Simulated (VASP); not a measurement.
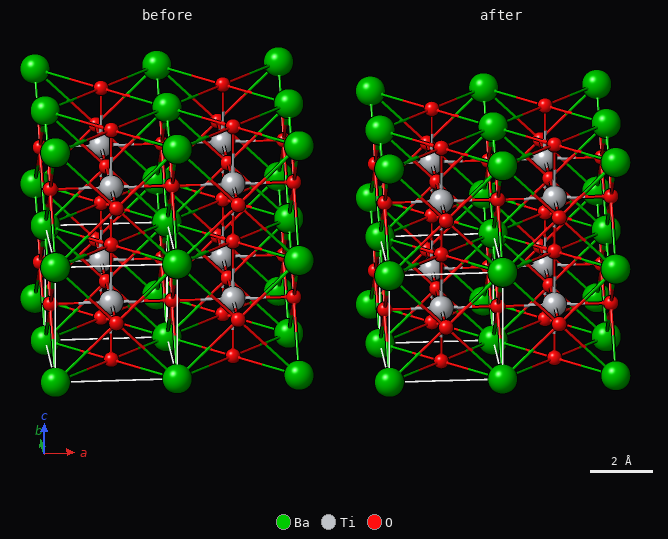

The structure of crystalline BaTiO$_{3}$ (a generated structure, set up in Pm-3m) before (left) and after (right) a relaxation, at one scale.

The picture is a ball-and-stick view of the cell of the calculation, repeated 2 × 2 × 2 with one cell outlined, seen from a free direction.

The run lets cell and atoms move.

Computed with Kohn-Sham DFT of a periodic cell, PBE, VASP PAW PBE potentials, recommended in VASP 6.6.1.

Input file:
```
SYSTEM = BaTiO3
  PREC = Accurate
  ENCUT = 230
  EDIFF = 1E-7
  ISMEAR = 0
  SIGMA = 0.02
  LREAL = .False.
  LASPH = .True.
  NELM = 120
  ALGO = Normal
  ISIF = 3
  LWAVE = .False.
  LCHARG = .False.
  GGA = PE
  IBRION = 2
  NSW = 60
  EDIFFG = -0.005
  KPAR = 2
```

Launched with:
```bash
cat potpaw_PBE.64/Ba_sv/POTCAR potpaw_PBE.64/Ti_sv/POTCAR potpaw_PBE.64/O/POTCAR > POTCAR
mpirun -np 2 vasp_std > vasp.out
```

Summarise the run.

Answer. Over 16 geometry steps the energy falls by 853 meV per atom. All forces vanish by symmetry, so only the cell relaxes. The pressure goes from −95.94 to 0.00 GPa. The atoms keep their places relative to the cell (all moves are under 0.005 Å). The volume changes by −19.8 %, with a = b = c 3.990 → 3.708 Å (−7.1 %). Some distances before and after: Ba–Ti 3.455 → 3.211 Å, Ba–O 2.821 → 2.622 Å, O–Ti 1.995 → 1.854 Å. The space group stays Pm-3m (No. 221). At step 1 the optimiser overshot: the energy rose above the start, and the next steps came back. The volume changes by over a tenth within one run on a fixed set of plane waves, so the end point should be relaxed again from the new cell.

The PBE cell relaxation behind this (5 atoms in its input) took 51 s (wall time) on 2 MPI ranks of Intel Xeon 6975P-C (Granite Rapids). The host was shared, so the time is rough.

A closer look at the VASP input:

A setting needs another look in the VASP run above. ENCUT = 230 eV lies below the default cutoff (ENMAX) of the O potential. An incomplete basis shows most in the stress, where it acts as a false pressure (Pulay stress), and so also in a relaxed cell. The usual choice for stresses is about 1.3 times the largest ENMAX.

So the calculation was run again with this line in the INCAR, all else as before:

```
ENCUT = 520
```

|  | first run | second run |
| --- | --- | --- |
| relaxed volume per atom (Å³) | 10.19 | 13.12 |
| relaxed length of the first cell vector (Å) | 3.708 | 4.033 |
| gap on the k mesh (eV) | 2.11 | 1.70 |

With the change the relaxed volume per atom grows by 2.93 Å³ (29 %) and the gap falls by 0.41 eV. As far as this setting goes, the second run's values are the better ones. The other settings and the input cell are as before, and weren't tested.

Both runs used VASP 6.6.1, the later one in a build with local bug fixes that don't change this comparison. The second took 152 s on one core of an Intel Xeon Platinum 8375C, on a shared host.
